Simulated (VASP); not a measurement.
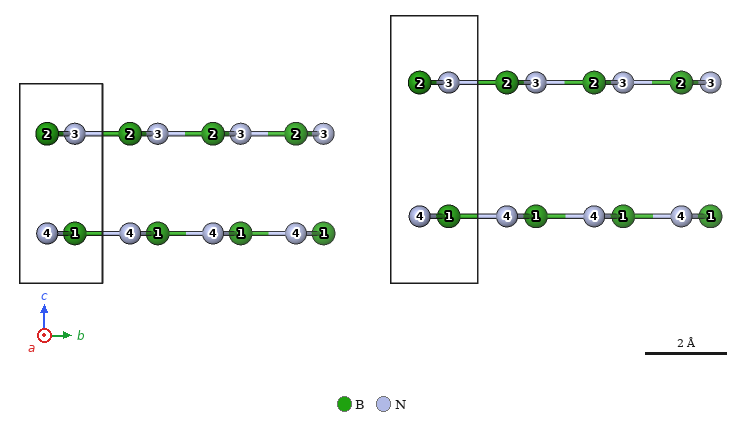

Two geometries of a crystal of BN (set up in P6_3/mmc), drawn at one scale. One is the start of a relaxation, the other its converged end. The picture is a ball-and-stick view of the cell of the calculation, repeated 1 × 4 × 1 with one cell outlined, seen along the a axis.

All numbers below come from VASP, Kohn-Sham DFT of a periodic cell, PBE with D3(BJ), VASP PAW PBE potentials, recommended. (plane-wave cutoff 200 eV; k-point mesh 15 × 15 × 6; occupations gaussian; smearing width 0.02 eV; no spin polarisation)

Question: Which geometry has the lower energy?

Answer: The left one is the relaxed one. The run lets cell and atoms move. After 14 geometry steps the energy has fallen by 1132 meV per atom. All forces vanish by symmetry, so only the cell relaxes. Pressure: −101.59 GPa at the start and 0.00 GPa at the end. No atom moves by more than 0.005 Å relative to the cell. The drawn cell changes as follows: a = b 2.498 → 2.374 Å (−5.0 %), c 6.636 → 4.942 Å (−25.5 %); the volume changes by −32.8 %. Some distances before and after: B1–N4 1.442 → 1.370 Å. The space group stays P6_3/mmc (No. 194). At step 1 the optimiser overshot: the energy rose above the start, and later steps came back. The volume changes by over a tenth within one run on a fixed set of plane waves, so the end point should be relaxed again from the new cell.

The PBE+D3(BJ) cell relaxation behind this (4 atoms in its input) needed 29 s of wall time on 4 MPI ranks of Intel Xeon Platinum 8259CL (Skylake/Cascade Lake). Launch command: `mpirun -np 4 vasp_std > vasp.out`. The host was shared with other jobs, which can slow a run.

Refining the calculation:

A setting needs another look in the VASP run above. ENCUT = 200 eV lies below the default cutoff (ENMAX) of the N potential. An incomplete basis shows most in the stress, where it acts as a false pressure (Pulay stress), and so also in a relaxed cell. The usual choice for stresses is about 1.3 times the largest ENMAX.

The run was repeated with this line in the INCAR, all else as before:

```
ENCUT = 520
```

|  | first run | second run |
| --- | --- | --- |
| relaxed volume per atom (Å³) | 6.03 | 8.96 |
| relaxed length of the first cell vector (Å) | 2.374 | 2.507 |
| relaxed length of the third cell vector (Å) | 4.942 | 6.586 |
| gap on the k mesh (eV) | 4.09 | 4.27 |

With the change the relaxed volume per atom grows by 2.93 Å³ (49 %) and the gap rises by 0.18 eV. As far as this setting goes, the second run's values are the better ones. The other settings and the input cell are as before, and weren't tested. The table's cell vectors are those of the input file, which needn't be the axes named or drawn above.

Both runs used VASP 6.6.1, the later one in a build with local bug fixes that don't change this comparison. The second took 147 s on one core of an Intel Xeon Platinum 8259CL, on a shared host.
